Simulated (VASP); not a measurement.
## Ga: geometry relaxation (part 5 of 5)

Ga (4 atoms in the cell); Kohn-Sham DFT of a periodic cell, PBE, VASP PAW PBE potentials, recommended, no spin polarisation (VASP 6.6.1); cutoff 200 eV, 12×12×10 k-mesh, Gaussian smearing of 0.1 eV. The structure derives from an entry of the Crystallography Open Database.

Geometry of the input (Å; fractional positions):
```
2.0957  -3.5866  -0.0000
2.0957  3.5866  0.0000
0.0000  -0.0000  4.2118
Ga 0.8456  0.1544  0.0833
Ga 0.6544  0.3456  0.5833
Ga 0.1544  0.8456  0.9167
Ga 0.3456  0.6544  0.4167
```

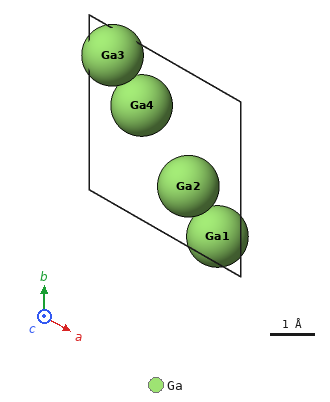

Fig. 1: The geometry at step 28, counting from 0 (spheres-only view of the cell of the calculation, along the c axis; atoms are numbered from 1 in the order of the input).

Trajectory as extended XYZ, continued
```
4
Lattice="2.0024 -3.4599 -0.0000 2.0024 3.4599 0.0000 0.0000 -0.0000 4.0422" Properties=species:S:1:pos:R:3:forces:R:3 step=25 energy=-10.15933
Ga    2.0024   -2.3932    0.3347    0.0000   0.0033  -0.0004
Ga    2.0024   -1.0666    2.3558    0.0000  -0.0033  -0.0004
Ga    2.0024    2.3932    3.7076    0.0000  -0.0033   0.0004
Ga    2.0024    1.0666    1.6864    0.0000   0.0033   0.0004
4
Lattice="2.0023 -3.4599 -0.0000 2.0023 3.4599 0.0000 0.0000 -0.0000 4.0422" Properties=species:S:1:pos:R:3:forces:R:3 step=26 energy=-10.15933
Ga    2.0023   -2.3932    0.3346    0.0000   0.0032   0.0004
Ga    2.0023   -1.0666    2.3557    0.0000  -0.0032   0.0004
Ga    2.0023    2.3932    3.7076    0.0000  -0.0032  -0.0004
Ga    2.0023    1.0666    1.6865    0.0000   0.0032  -0.0004
4
Lattice="2.0023 -3.4599 -0.0000 2.0023 3.4599 0.0000 0.0000 -0.0000 4.0422" Properties=species:S:1:pos:R:3:forces:R:3 step=27 energy=-10.15933
Ga    2.0023   -2.3932    0.3346    0.0000   0.0033  -0.0007
Ga    2.0023   -1.0666    2.3557    0.0000  -0.0033  -0.0007
Ga    2.0023    2.3932    3.7076    0.0000  -0.0033   0.0007
Ga    2.0023    1.0666    1.6865    0.0000   0.0033   0.0007
4
Lattice="2.0023 -3.4599 -0.0000 2.0023 3.4599 0.0000 0.0000 -0.0000 4.0422" Properties=species:S:1:pos:R:3:forces:R:3 step=28 energy=-10.15933
Ga    2.0023   -2.3932    0.3346    0.0000   0.0032   0.0002
Ga    2.0023   -1.0666    2.3557    0.0000  -0.0032   0.0002
Ga    2.0023    2.3932    3.7076    0.0000  -0.0032  -0.0002
Ga    2.0023    1.0666    1.6865    0.0000   0.0032  -0.0002
4
Lattice="2.0023 -3.4599 -0.0000 2.0023 3.4599 0.0000 0.0000 -0.0000 4.0423" Properties=species:S:1:pos:R:3:forces:R:3 step=29 energy=-10.15933
Ga    2.0023   -2.3932    0.3346    0.0000   0.0025   0.0001
Ga    2.0023   -1.0667    2.3557    0.0000  -0.0025   0.0001
Ga    2.0023    2.3932    3.7077    0.0000  -0.0025  -0.0001
Ga    2.0023    1.0667    1.6865    0.0000   0.0025  -0.0001
4
Lattice="2.0022 -3.4600 -0.0000 2.0022 3.4600 0.0000 0.0000 -0.0000 4.0424" Properties=species:S:1:pos:R:3:forces:R:3 step=30 energy=-10.15933
Ga    2.0022   -2.3933    0.3345    0.0000   0.0009  -0.0002
Ga    2.0022   -1.0667    2.3558    0.0000  -0.0009  -0.0002
Ga    2.0022    2.3933    3.7079    0.0000  -0.0009   0.0002
Ga    2.0022    1.0667    1.6867    0.0000   0.0009   0.0002
```

Key numbers

- outcome: converged
- space group (tolerance 0.01 Å): Cmce (64)
- electrons treated: 52
- free energy: −10.1593 eV
- Fermi energy: 8.582 eV
- gap on the k-point mesh: none (metallic)
- pressure: 0.00 GPa
- final volume: 56.01 Å³
- largest force (length of the vector) at the end: 0.001 eV/Å
- final cell: a = 3.998 Å, b = 3.998 Å, c = 4.042 Å, α = 90.00°, β = 90.00°, γ = 119.89°
- hardware: 1 thread of AMD EPYC (Zen 3), 64 GiB of memory available, shared host
- wall time: 20 min
- peak memory: 0.17 GiB

Remarks

The volume changed by more than 5 % on the plane waves of the start, so the result carries a basis error; a second relaxation from the end is advised.

Refining the calculation:

There is a fault in the input of the VASP run above. ENCUT = 200 eV lies below the default cutoff (ENMAX) of the Ga_d potential. An incomplete basis shows most in the stress, where it acts as a false pressure (Pulay stress), and so also in a relaxed cell. The usual choice for stresses is about 1.3 times the largest ENMAX.

So the calculation was run again with this line in the INCAR, and nothing else changed:

```
ENCUT = 380
```

|  | first run | second run |
| --- | --- | --- |
| relaxed volume per atom (Å³) | 14.00 | 20.34 |
| relaxed length of the first cell vector (Å) | 3.998 | 4.498 |
| relaxed length of the third cell vector (Å) | 4.042 | 4.590 |

With the change the relaxed volume per atom grows by 6.34 Å³ (45 %). As far as this setting goes, the second run's values are the better ones. But the second run ends far from its input cell, whose plane waves it kept, so it should be relaxed again from there. The other settings and the input cell are as before, and weren't tested.

Both runs used VASP 6.6.1, the later one in a build with local bug fixes that don't change this comparison. The second took 35 min on one core of an Intel Xeon Platinum 8375C, on a shared host.

Launch command:

```sh
cat potpaw_PBE.64/Ga_d/POTCAR > POTCAR
mpirun -np 1 vasp_std > vasp.out
```
